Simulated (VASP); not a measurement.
**NbP: geometry relaxation (part 3 of 3)**

NbP (4 atoms in the cell); Kohn-Sham DFT of a periodic cell, PBE, VASP PAW PBE potentials, recommended, no spin polarisation (VASP 6.6.1); cutoff 200 eV, 18×18×18 k-mesh, Gaussian smearing of 0.1 eV. The structure derives from a Materials Project entry.

Geometry of the input (Å; fractional positions):
```
-1.6151  1.6151  5.4481
1.6151  -1.6151  5.4481
1.6151  1.6151  -5.4481
Nb 0.7506  0.7506  -0.0000
Nb 0.5006  0.0006  0.5000
P  0.3320  0.3320  -0.0000
P  0.0820  0.5820  0.5000
```

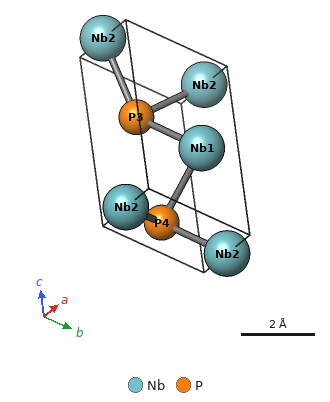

**Figure 1.** The geometry at step 9, counting from 0 (ball-and-stick view of the reduced cell, seen at an oblique angle; atoms are numbered from 1 in the order of the input).

Parts of OUTCAR, continued
```
------------------------ aborting loop because EDIFF is reached ----------------------------------------

  FORCE on cell =-STRESS in cart. coord.  units (eV):
  Direction    XX          YY          ZZ          XY          YZ          ZX
  --------------------------------------------------------------------------------------
  -------------------------------------------------------------------------------------
  Total        0.0100802      0.0100802      0.0061761      0.0000000      0.0000000      0.0000000
  in kB        0.2966587      0.2966587      0.1817612      0.0000000      0.0000000      0.0000000
  external PRESSURE =       0.2583595 kB  Pullay stress =       0.0000000 kB

 VOLUME and BASIS-vectors are now :
 -----------------------------------------------------------------------------
  energy-cutoff  :      200.00
  volume of cell :       54.44
      direct lattice vectors                 reciprocal lattice vectors
    -1.596878509  1.596878509  5.337265124     0.000000000  0.313110858  0.093680937
     1.596878509 -1.596878509  5.337265124     0.313110858  0.000000000  0.093680937
     1.596878509  1.596878509 -5.337265124     0.313110858  0.313110858  0.000000000

 POSITION                                       TOTAL-FORCE (eV/Angst)
 -----------------------------------------------------------------------------------
      0.00000      0.00000      8.01598         0.000000     -0.000000      0.000765
     -0.00000      1.59688      0.01008        -0.000000      0.000000      0.000765
      0.00000      0.00000      3.54057        -0.000000      0.000000     -0.000765
      1.59688      0.00000      0.87194         0.000000     -0.000000     -0.000765
 -----------------------------------------------------------------------------------
    total drift:                               -0.000002     -0.000002     -0.000131

  FREE ENERGIE OF THE ION-ELECTRON SYSTEM (eV)
  ---------------------------------------------------
  free  energy   TOTEN  =       -34.4201215315 eV

  energy  without entropy=      -34.4182565905  energy(sigma->0) =      -34.41918906

--------------------------------------- Ionic step       17  -------------------------------------------

 number of electron      36.0000007 magnetization

------------------------ aborting loop because EDIFF is reached ----------------------------------------

  FORCE on cell =-STRESS in cart. coord.  units (eV):
  Direction    XX          YY          ZZ          XY          YZ          ZX
  --------------------------------------------------------------------------------------
  -------------------------------------------------------------------------------------
  Total       -0.0250088     -0.0250088     -0.0223401      0.0000000      0.0000000      0.0000000
  in kB       -0.7358709     -0.7358709     -0.6573461      0.0000000      0.0000000      0.0000000
  external PRESSURE =      -0.7096960 kB  Pullay stress =       0.0000000 kB

 VOLUME and BASIS-vectors are now :
 -----------------------------------------------------------------------------
  energy-cutoff  :      200.00
  volume of cell :       54.45
      direct lattice vectors                 reciprocal lattice vectors
    -1.596991916  1.596991916  5.337481169     0.000000000  0.313088623  0.093677145
     1.596991916 -1.596991916  5.337481169     0.313088623  0.000000000  0.093677145
     1.596991916  1.596991916 -5.337481169     0.313088623  0.313088623  0.000000000

 POSITION                                       TOTAL-FORCE (eV/Angst)
 -----------------------------------------------------------------------------------
      1.59699      1.59699      2.67884         0.000000     -0.000000      0.000156
     -0.00000      1.59699      0.01010        -0.000000      0.000000      0.000156
      0.00000      0.00000      3.54070        -0.000000     -0.000000     -0.000156
      1.59699      0.00000      0.87196         0.000000      0.000000     -0.000156
 -----------------------------------------------------------------------------------
    total drift:                               -0.000002     -0.000002     -0.000370

  FREE ENERGIE OF THE ION-ELECTRON SYSTEM (eV)
  ---------------------------------------------------
  free  energy   TOTEN  =       -34.4201198016 eV

  energy  without entropy=      -34.4182549812  energy(sigma->0) =      -34.41918739

--------------------------------------- Ionic step       18  -------------------------------------------

 number of electron      36.0000007 magnetization

 Free energy of the ion-electron system (eV)
  ---------------------------------------------------
  ext. energy  EPLUGINS =         0.00000000
  ---------------------------------------------------
  free energy    TOTEN  =       -34.42012165 eV

  energy without entropy =      -34.41825672  energy(sigma->0) =      -34.41918919

 E-fermi :  13.1043     XC(G=0): -12.8310

 val. band max:       13.0989605857   @ k =   0.4444   0.0000  -0.0000
 cond. band min:      13.1057466981   @ k =  -0.1111   0.3333   0.1111
 fundamental gap:      0.0067861124
 Fermi energy:        13.1042661528

 k-point     1 :       0.0000    0.0000    0.0000
  band No.  band energies     occupation
      1     -41.8485      2.00000
      2     -41.7594      2.00000
      3     -18.3409      2.00000
      4     -17.9279      2.00000
      5     -17.9278      2.00000
      6     -17.7312      2.00000
      7     -17.7312      2.00000
      8     -17.6180      2.00000
      9      -0.5582      2.00000
     10       2.5051      2.00000
     11       6.1822      2.00000
     12       9.4257      2.00000
     13      10.3907      2.00000
     14      10.5556      2.00000
     15      10.5556      2.00000
     16      11.0565      2.00000
     17      11.5630      2.00000
     18      11.5630      2.00000
     19      13.8794      0.00000
     20      14.9397      0.00000
     21      16.5741      0.00000
     22      16.7935      0.00000

 k-point     2 :       0.0556    0.0000   -0.0000
  band No.  band energies     occupation
      1     -41.8469      2.00000
      2     -41.7589      2.00000
      3     -18.3342      2.00000
      4     -17.9340      2.00000
      5     -17.9179      2.00000
      6     -17.7365      2.00000
      7     -17.7203      2.00000
      8     -17.6142      2.00000
      9      -0.4865      2.00000
     10       2.5201      2.00000
     11       6.2188      2.00000
     12       9.3702      2.00000
     13      10.3701      2.00000
     14      10.5170      2.00000
     15      10.6134      2.00000
     16      11.0274      2.00000
     17      11.5640      2.00000
     18      11.5886      2.00000
     19      13.9144      0.00000
     20      14.9504      0.00000
     21      16.3725      0.00000
     22      16.8025      0.00000

 k-point     3 :       0.1111    0.0000   -0.0000
  band No.  band energies     occupation
      1     -41.8424      2.00000
      2     -41.7575      2.00000
      3     -18.3166      2.00000
      4     -17.9714      2.00000
      5     -17.9148      2.00000
      6     -17.7709      2.00000
      7     -17.7150      2.00000
      8     -17.6124      2.00000
      9      -0.3079      2.00000
     10       2.5428      2.00000
     11       6.2896      2.00000
     12       9.2063      2.00000
     13      10.2099      2.00000
     14      10.3882      2.00000
     15      10.7518      2.00000
     16      10.9660      2.00000
     17      11.4987      2.00000
     18      11.7051      2.00000
     19      13.7567      0.00000
     20      14.7162      0.00000
     21      15.9365      0.00000
     22      16.7638      0.00000

 k-point     4 :       0.1667    0.0000   -0.0000
  band No.  band energies     occupation
      1     -41.8354      2.00000
      2     -41.7556      2.00000
      3     -18.2910      2.00000
      4     -18.0245      2.00000
      5     -17.9080      2.00000
      6     -17.8196      2.00000
      7     -17.7059      2.00000
      8     -17.6189      2.00000
      9      -0.0290      2.00000
     10       2.5733      2.00000
     11       6.3958      2.00000
     12       8.9701      2.00000
     13       9.8546      2.00000
     14      10.2082      2.00000
     15      10.8844      2.00000
     16      11.0245      2.00000
     17      11.3416      2.00000
     18      11.9784      2.00000
     19      13.6259      0.00000
     20      14.5435      0.00000
     21      15.5094      0.00000
     22      16.5259      0.00000

 k-point     5 :       0.2222    0.0000   -0.0000
  band No.  band energies     occupation
      1     -41.8265      2.00000
      2     -41.7534      2.00000
      3     -18.2726      2.00000
      4     -18.0938      2.00000
      5     -17.8947      2.00000
      6     -17.8849      2.00000
      7     -17.6890      2.00000
      8     -17.6317      2.00000
      9       0.3296      2.00000
     10       2.5930      2.00000
     11       6.5106      2.00000
     12       8.6151      2.00000
     13       9.5073      2.00000
     14      10.0054      2.00000
     15      10.9937      2.00000
     16      11.1450      2.00000
     17      11.1503      2.00000
     18      12.3096      2.00000
     19      13.4630      0.00000
     20      14.5191      0.00000
     21      15.1581      0.00000
     22      16.2300      0.00000

 [... the levels of 18 k-points are left out ...]

 k-point    24 :      -0.2222    0.0556    0.0000
  band No.  band energies     occupation
      1     -41.8262      2.00000
      2     -41.7517      2.00000
      3     -18.2727      2.00000
      4     -18.0905      2.00000
      5     -17.9117      2.00000
      6     -17.8879      2.00000
      7     -17.7085      2.00000
      8     -17.6231      2.00000
      9       0.3422      2.00000
     10       2.6481      2.00000
     11       6.4962      2.00000
     12       8.6305      2.00000
     13       9.3750      2.00000
     14       9.9445      2.00000
     15      10.7397      2.00000
     16      11.1573      2.00000
     17      11.4627      2.00000
     18      12.2790      2.00000
     19      13.4324      0.00000
     20      14.2557      0.00000
     21      15.3340      0.00000
     22      16.5043      0.00000

 [... further k-points ...]

------------------------ aborting loop because EDIFF is reached ----------------------------------------

  FORCE on cell =-STRESS in cart. coord.  units (eV):
  Direction    XX          YY          ZZ          XY          YZ          ZX
  --------------------------------------------------------------------------------------
  -------------------------------------------------------------------------------------
  Total        0.0005395      0.0005395     -0.0021983      0.0000000      0.0000000      0.0000000
  in kB        0.0158769      0.0158769     -0.0646917      0.0000000      0.0000000      0.0000000
  external PRESSURE =      -0.0109793 kB  Pullay stress =       0.0000000 kB

 VOLUME and BASIS-vectors are now :
 -----------------------------------------------------------------------------
  energy-cutoff  :      200.00
  volume of cell :       54.44
      direct lattice vectors                 reciprocal lattice vectors
    -1.596910548  1.596910548  5.337326159     0.000000000  0.313104576  0.093679866
     1.596910548 -1.596910548  5.337326159     0.313104576  0.000000000  0.093679866
     1.596910548  1.596910548 -5.337326159     0.313104576  0.313104576  0.000000000

 POSITION                                       TOTAL-FORCE (eV/Angst)
 -----------------------------------------------------------------------------------
      0.00000      0.00000      8.01608        -0.000000      0.000000      0.000551
     -0.00000      1.59691      0.01009         0.000000     -0.000000      0.000551
      0.00000      0.00000      3.54061         0.000000      0.000000     -0.000551
      1.59691      0.00000      0.87195         0.000000      0.000000     -0.000551
 -----------------------------------------------------------------------------------
    total drift:                               -0.000002     -0.000002     -0.000361

  FREE ENERGIE OF THE ION-ELECTRON SYSTEM (eV)
  ---------------------------------------------------
  free  energy   TOTEN  =       -34.4201216540 eV

  energy  without entropy=      -34.4182567180  energy(sigma->0) =      -34.41918919

 reached required accuracy - stopping structural energy minimisation
```

CONTCAR
```
NbP
   1.00000000000000
    -1.5969105482824406    1.5969105482824406    5.3373261591904022
     1.5969105482824406   -1.5969105482824406    5.3373261591904022
     1.5969105482824406    1.5969105482824406   -5.3373261591904022
  Nb              P
     2     2
Direct
     0.7509448402192059    0.7509448402192059    0.0000000000000000
     0.5009448402192059    0.0009448402192058    0.5000000000000000
     0.3316837297807914    0.3316837297807914    0.0000000000000000
     0.0816837397807921    0.5816837397807920    0.5000000000000000

  0.00000000E+00  0.00000000E+00  0.00000000E+00
  0.00000000E+00  0.00000000E+00  0.00000000E+00
  0.00000000E+00  0.00000000E+00  0.00000000E+00
  0.00000000E+00  0.00000000E+00  0.00000000E+00
```

Trajectory as extended XYZ (Å, eV, eV/Å), 18 frames, from step=0 to step=17
```
4
Lattice="-1.6151 1.6151 5.4481 1.6151 -1.6151 5.4481 1.6151 1.6151 -5.4481" Properties=species:S:1:pos:R:3:forces:R:3 step=0 energy=-34.25159
Nb    0.0000    0.0000    8.1790    0.0000   0.0000  -0.0468
Nb    0.0000    1.6151    0.0069    0.0000   0.0000  -0.0468
P     0.0000    0.0000    3.6175    0.0000   0.0000   0.0468
P     1.6151    0.0000    0.8935    0.0000   0.0000   0.0468
4
Lattice="-1.4694 1.4694 4.9016 1.4694 -1.4694 4.9016 1.4694 1.4694 -4.9016" Properties=species:S:1:pos:R:3:forces:R:3 step=1 energy=-28.87367
Nb    0.0000    0.0000    7.3565    0.0000   0.0000   0.7303
Nb    0.0000    1.4694    0.0041    0.0000   0.0000   0.7303
P     0.0000    0.0000    3.2567    0.0000   0.0000  -0.7303
P     1.4694    0.0000    0.8059    0.0000   0.0000  -0.7303
4
Lattice="-1.5952 1.5952 5.3738 1.5952 -1.5952 5.3738 1.5952 1.5952 -5.3738" Properties=species:S:1:pos:R:3:forces:R:3 step=2 energy=-34.41538
Nb    0.0000    0.0000    8.0674    0.0000   0.0000   0.0073
Nb    0.0000    1.5952    0.0067    0.0000   0.0000   0.0073
P     0.0000    0.0000    3.5683    0.0000   0.0000  -0.0073
P     1.5952    0.0000    0.8814    0.0000   0.0000  -0.0073
4
Lattice="-1.5931 1.5931 5.3656 1.5931 -1.5931 5.3656 1.5931 1.5931 -5.3656" Properties=species:S:1:pos:R:3:forces:R:3 step=3 energy=-34.41707
Nb    0.0000    0.0000    8.0551    0.0000   0.0000   0.0147
Nb    0.0000    1.5931    0.0066    0.0000   0.0000   0.0147
P     0.0000    0.0000    3.5629    0.0000   0.0000  -0.0147
P     1.5931    0.0000    0.8801    0.0000   0.0000  -0.0147
4
Lattice="-1.5926 1.5926 5.3640 1.5926 -1.5926 5.3640 1.5926 1.5926 -5.3640" Properties=species:S:1:pos:R:3:forces:R:3 step=4 energy=-34.41702
Nb    0.0000    0.0000    8.0526    0.0000   0.0000   0.0162
Nb    0.0000    1.5926    0.0066    0.0000   0.0000   0.0162
P     0.0000    0.0000    3.5618    0.0000   0.0000  -0.0162
P     1.5926    0.0000    0.8798    0.0000   0.0000  -0.0162
4
Lattice="-1.5986 1.5986 5.3211 1.5986 -1.5986 5.3211 1.5986 1.5986 -5.3211" Properties=species:S:1:pos:R:3:forces:R:3 step=5 energy=-34.41791
Nb    0.0000    0.0000    7.9889    0.0000   0.0000   0.1455
Nb    0.0000    1.5986    0.0072    0.0000   0.0000   0.1455
P     1.5986    1.5986   -1.7884    0.0000   0.0000  -0.1455
P     1.5986    0.0000    0.8722    0.0000   0.0000  -0.1455
4
Lattice="-1.5960 1.5960 5.3401 1.5960 -1.5960 5.3401 1.5960 1.5960 -5.3401" Properties=species:S:1:pos:R:3:forces:R:3 step=6 energy=-34.41952
Nb    0.0000    0.0000    8.0171    0.0000   0.0000   0.0885
Nb    0.0000    1.5960    0.0069    0.0000   0.0000   0.0885
P     0.0000    0.0000    3.5456    0.0000   0.0000  -0.0885
P     1.5960    0.0000    0.8756    0.0000   0.0000  -0.0885
4
Lattice="-1.5986 1.5986 5.3436 1.5986 -1.5986 5.3436 1.5986 1.5986 -5.3436" Properties=species:S:1:pos:R:3:forces:R:3 step=7 energy=-34.41914
Nb    1.5986    1.5986    2.6820    0.0000   0.0000  -0.0088
Nb    0.0000    1.5986    0.0102    0.0000   0.0000  -0.0088
P     1.5986    1.5986   -1.7990    0.0000   0.0000   0.0088
P     1.5986    0.0000    0.8728    0.0000   0.0000   0.0088
4
Lattice="-1.5970 1.5970 5.3416 1.5970 -1.5970 5.3416 1.5970 1.5970 -5.3416" Properties=species:S:1:pos:R:3:forces:R:3 step=8 energy=-34.41987
Nb    0.0000    0.0000    8.0206    0.0000   0.0000   0.0484
Nb    0.0000    1.5970    0.0083    0.0000   0.0000   0.0484
P     0.0000    0.0000    3.5452    0.0000   0.0000  -0.0484
P     1.5970    0.0000    0.8745    0.0000   0.0000  -0.0484
4
Lattice="-1.5963 1.5963 5.3372 1.5963 -1.5963 5.3372 1.5963 1.5963 -5.3372" Properties=species:S:1:pos:R:3:forces:R:3 step=9 energy=-34.41992
Nb    1.5963    1.5963    2.6801    0.0000   0.0000  -0.0472
Nb    0.0000    1.5963    0.0115    0.0000   0.0000  -0.0472
P     0.0000    0.0000    3.5391    0.0000   0.0000   0.0472
P     1.5963    0.0000    0.8705    0.0000   0.0000   0.0472
4
Lattice="-1.5966 1.5966 5.3393 1.5966 -1.5966 5.3393 1.5966 1.5966 -5.3393" Properties=species:S:1:pos:R:3:forces:R:3 step=10 energy=-34.42011
Nb    0.0000    0.0000    8.0189    0.0000   0.0000  -0.0020
Nb    0.0000    1.5966    0.0100    0.0000   0.0000  -0.0020
P     0.0000    0.0000    3.5420    0.0000   0.0000   0.0020
P     1.5966    0.0000    0.8724    0.0000   0.0000   0.0020
4
Lattice="-1.5969 1.5969 5.3367 1.5969 -1.5969 5.3367 1.5969 1.5969 -5.3367" Properties=species:S:1:pos:R:3:forces:R:3 step=11 energy=-34.42012
Nb    1.5969    1.5969    2.6784    0.0000   0.0000   0.0015
Nb    0.0000    1.5969    0.0101    0.0000   0.0000   0.0015
P     0.0000    0.0000    3.5401    0.0000   0.0000  -0.0015
P     1.5969    0.0000    0.8718    0.0000   0.0000  -0.0015
4
Lattice="-1.5969 1.5969 5.3372 1.5969 -1.5969 5.3372 1.5969 1.5969 -5.3372" Properties=species:S:1:pos:R:3:forces:R:3 step=12 energy=-34.42012
Nb    0.0000    0.0000    8.0159    0.0000   0.0000   0.0008
Nb    0.0000    1.5969    0.0101    0.0000   0.0000   0.0008
P     0.0000    0.0000    3.5405    0.0000   0.0000  -0.0008
P     1.5969    0.0000    0.8719    0.0000   0.0000  -0.0008
4
Lattice="-1.5969 1.5969 5.3372 1.5969 -1.5969 5.3372 1.5969 1.5969 -5.3372" Properties=species:S:1:pos:R:3:forces:R:3 step=13 energy=-34.42012
Nb    0.0000    0.0000    8.0159    0.0000   0.0000   0.0008
Nb    0.0000    1.5969    0.0101    0.0000   0.0000   0.0008
P     0.0000    0.0000    3.5405    0.0000   0.0000  -0.0008
P     1.5969    0.0000    0.8719    0.0000   0.0000  -0.0008
4
Lattice="-1.5968 1.5968 5.3382 1.5968 -1.5968 5.3382 1.5968 1.5968 -5.3382" Properties=species:S:1:pos:R:3:forces:R:3 step=14 energy=-34.42012
Nb    0.0000    0.0000    8.0173    0.0000   0.0000  -0.0006
Nb    0.0000    1.5968    0.0100    0.0000   0.0000  -0.0006
P     0.0000    0.0000    3.5412    0.0000   0.0000   0.0006
P     1.5968    0.0000    0.8721    0.0000   0.0000   0.0006
4
Lattice="-1.5969 1.5969 5.3373 1.5969 -1.5969 5.3373 1.5969 1.5969 -5.3373" Properties=species:S:1:pos:R:3:forces:R:3 step=15 energy=-34.42012
Nb    0.0000    0.0000    8.0160    0.0000   0.0000   0.0008
Nb    0.0000    1.5969    0.0101    0.0000   0.0000   0.0008
P     0.0000    0.0000    3.5406    0.0000   0.0000  -0.0008
P     1.5969    0.0000    0.8719    0.0000   0.0000  -0.0008
4
Lattice="-1.5970 1.5970 5.3375 1.5970 -1.5970 5.3375 1.5970 1.5970 -5.3375" Properties=species:S:1:pos:R:3:forces:R:3 step=16 energy=-34.42012
Nb    1.5970    1.5970    2.6788    0.0000   0.0000   0.0002
Nb    0.0000    1.5970    0.0101    0.0000   0.0000   0.0002
P     0.0000    0.0000    3.5407    0.0000   0.0000  -0.0002
P     1.5970    0.0000    0.8720    0.0000   0.0000  -0.0002
4
Lattice="-1.5969 1.5969 5.3373 1.5969 -1.5969 5.3373 1.5969 1.5969 -5.3373" Properties=species:S:1:pos:R:3:forces:R:3 step=17 energy=-34.42012
Nb    0.0000    0.0000    8.0161    0.0000   0.0000   0.0006
Nb    0.0000    1.5969    0.0101    0.0000   0.0000   0.0006
P     0.0000    0.0000    3.5406    0.0000   0.0000  -0.0006
P     1.5969    0.0000    0.8719    0.0000   0.0000  -0.0006
```

Run time: the PBE cell relaxation behind this (4 atoms in its input) took 37 min of wall time on one MPI rank of Intel Xeon Platinum 8488C (Sapphire Rapids). Command: `mpirun -np 1 vasp_std > vasp.out`. The host was shared with other jobs.

Follow-up:

A setting needs another look in the VASP run above. ENCUT = 200 eV lies below the default cutoff (ENMAX) of the Nb_sv potential. An incomplete basis shows most in the stress, where it acts as a false pressure (Pulay stress), and so also in a relaxed cell. The usual choice for stresses is about 1.3 times the largest ENMAX.

The run was repeated with this line in the INCAR, all else as before:

```
ENCUT = 390
```

|  | first run | second run |
| --- | --- | --- |
| relaxed volume per atom (Å³) | 13.61 | 15.95 |
| relaxed length of the first cell vector (Å) | 5.795 | 6.175 |

With the change the relaxed volume per atom grows by 2.34 Å³ (17 %). As far as this setting goes, the second run's values are the better ones. But the second run ends far from its input cell, whose plane waves it kept, so it should be relaxed again from there. The other settings and the input cell are as before, and weren't tested. The table's cell vectors are those of the input file, which needn't be the axes named or drawn above.

Both runs used VASP 6.6.1, the later one in a build with local bug fixes that don't change this comparison. The second took 72 min on one core of an Intel Xeon 6975P-C, on a shared host.
